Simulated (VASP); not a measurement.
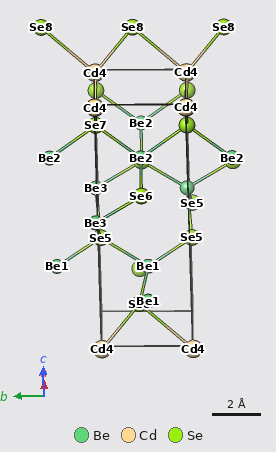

This is the input geometry for a relaxation of crystalline Be3CdSe4 (a generated structure, set up in P1). The picture is a ball-and-stick view of the cell of the calculation, seen from a free direction.

The run lets cell and atoms move.

Theory: Kohn-Sham DFT of a periodic cell, PBE, VASP PAW PBE potentials, recommended in VASP 6.6.1.

Input
```
PREC     = Normal         # precision mode
ENCUT    = 520            # plane-wave cutoff, eV
EDIFF    = 1E-5           # SCF threshold, eV
ISMEAR   = 0              # smearing method
SIGMA    = 0.05           # smearing width, eV
LREAL    = Auto         
LASPH    = T              # aspherical terms in the spheres
NELM     = 80             # most SCF steps
ALGO     = Fast           # electronic algorithm
ISIF     = 3              # what is computed and relaxed
LWAVE    = F              # write WAVECAR
LCHARG   = F              # write CHGCAR
GGA      = PE             # functional
IBRION   = 2              # ionic algorithm
NSW      = 110            # ionic steps
EDIFFG   = -0.03          # ionic threshold
ISYM     = 0
```

Run as
```bash
cat potpaw_PBE.64/Be/POTCAR potpaw_PBE.64/Cd/POTCAR potpaw_PBE.64/Se/POTCAR > POTCAR
mpirun -np 1 vasp_std > vasp.out
```

The structure:
```
CELL_PARAMETERS angstrom
3.79583 -0.01969 0.02043
-0.01969 3.84817 0.05273
0.06026 0.15552 10.99820
ATOMIC_POSITIONS crystal
Be 0.48751 0.46645 0.26001
Be 0.50527 0.51378 0.70625
Be 0.97143 0.02243 0.51443
Cd 0.98553 0.99263 0.98962
Se 0.51655 0.97906 0.37424
Se 0.97119 0.51234 0.62534
Se 0.48298 0.99690 0.84412
Se 0.01773 0.56908 0.17310
```

### Predict the outcome.

After 21 geometry steps the energy has fallen by 1.542 eV per cell of the calculation. Largest force component: 2.9 eV/Å at the start, 0.02 eV/Å at the end. The pressure goes from 2.75 to 0.01 GPa. Se8 moves most relative to the cell: 0.27 Å roughly along [−1 −3 −1]. By element the largest moves are Se 0.27 Å, Be 0.21 Å, Cd 0.12 Å. Cell: a 3.796 → 3.791 Å (−0.1 %), b 3.849 → 3.790 Å (−1.5 %), c 10.999 → 11.166 Å (+1.5 %), α 88.4° → 90.0°, β 89.4° → 89.9°, γ 90.6° → 90.0°. Volume −0.1 %. Among the contacts that change: Cd4–Se8 3.043 → 2.637 Å, Se5–Se8 3.342 → 3.657 Å, Be2–Se6 1.971 → 2.279 Å, Be3–Se5 2.577 → 2.275 Å. Bond angles that change, for instance: Se6–Be2–Se6 129.6° → 112.5°, Be2–Se6–Be2 129.6° → 112.5°, Se5–Be1–Se8 92.7° → 107.5°. The space group stays P1 (No. 1).

The end point in the same view:

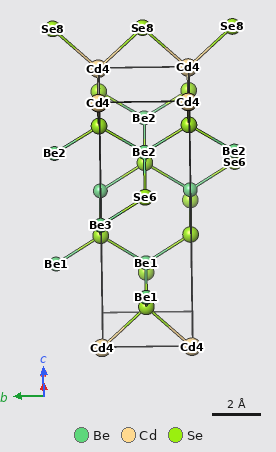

Time and hardware: the PBE cell relaxation behind this (8 atoms in its input) took 7.3 min of wall time on one MPI rank of Intel Xeon Platinum 8488C (Sapphire Rapids). The host was shared with other jobs, which can slow a run.

A second look at the settings:

There is a warning in the output of the VASP run above:

```
You have a (more or less) 'small supercell' and for smaller cells
it is recommended to use the reciprocal-space projection scheme!
The real-space optimization is not efficient for small cells and it
is also less accurate ...
Therefore, set LREAL=.FALSE. in the INCAR file.
```

LREAL = Auto evaluates the projectors on a real-space grid. That approximation is meant to save time in large cells, and LREAL = .FALSE. avoids its error.

So the calculation was run again with this line in the INCAR, all else as before:

```
LREAL = .FALSE.
```

The warning no longer appears.

|  | first run | second run |
| --- | --- | --- |
| relaxed length of the first cell vector (Å) | 3.791 | 3.793 |
| relaxed length of the second cell vector (Å) | 3.790 | 3.792 |
| relaxed length of the third cell vector (Å) | 11.166 | 11.167 |

Here the values hardly move, which could only be known by checking.

Both runs used VASP 6.6.1, the later one in a build with local bug fixes. The second took 6.4 min on one core of an Intel Xeon 6975P-C, on a shared host.
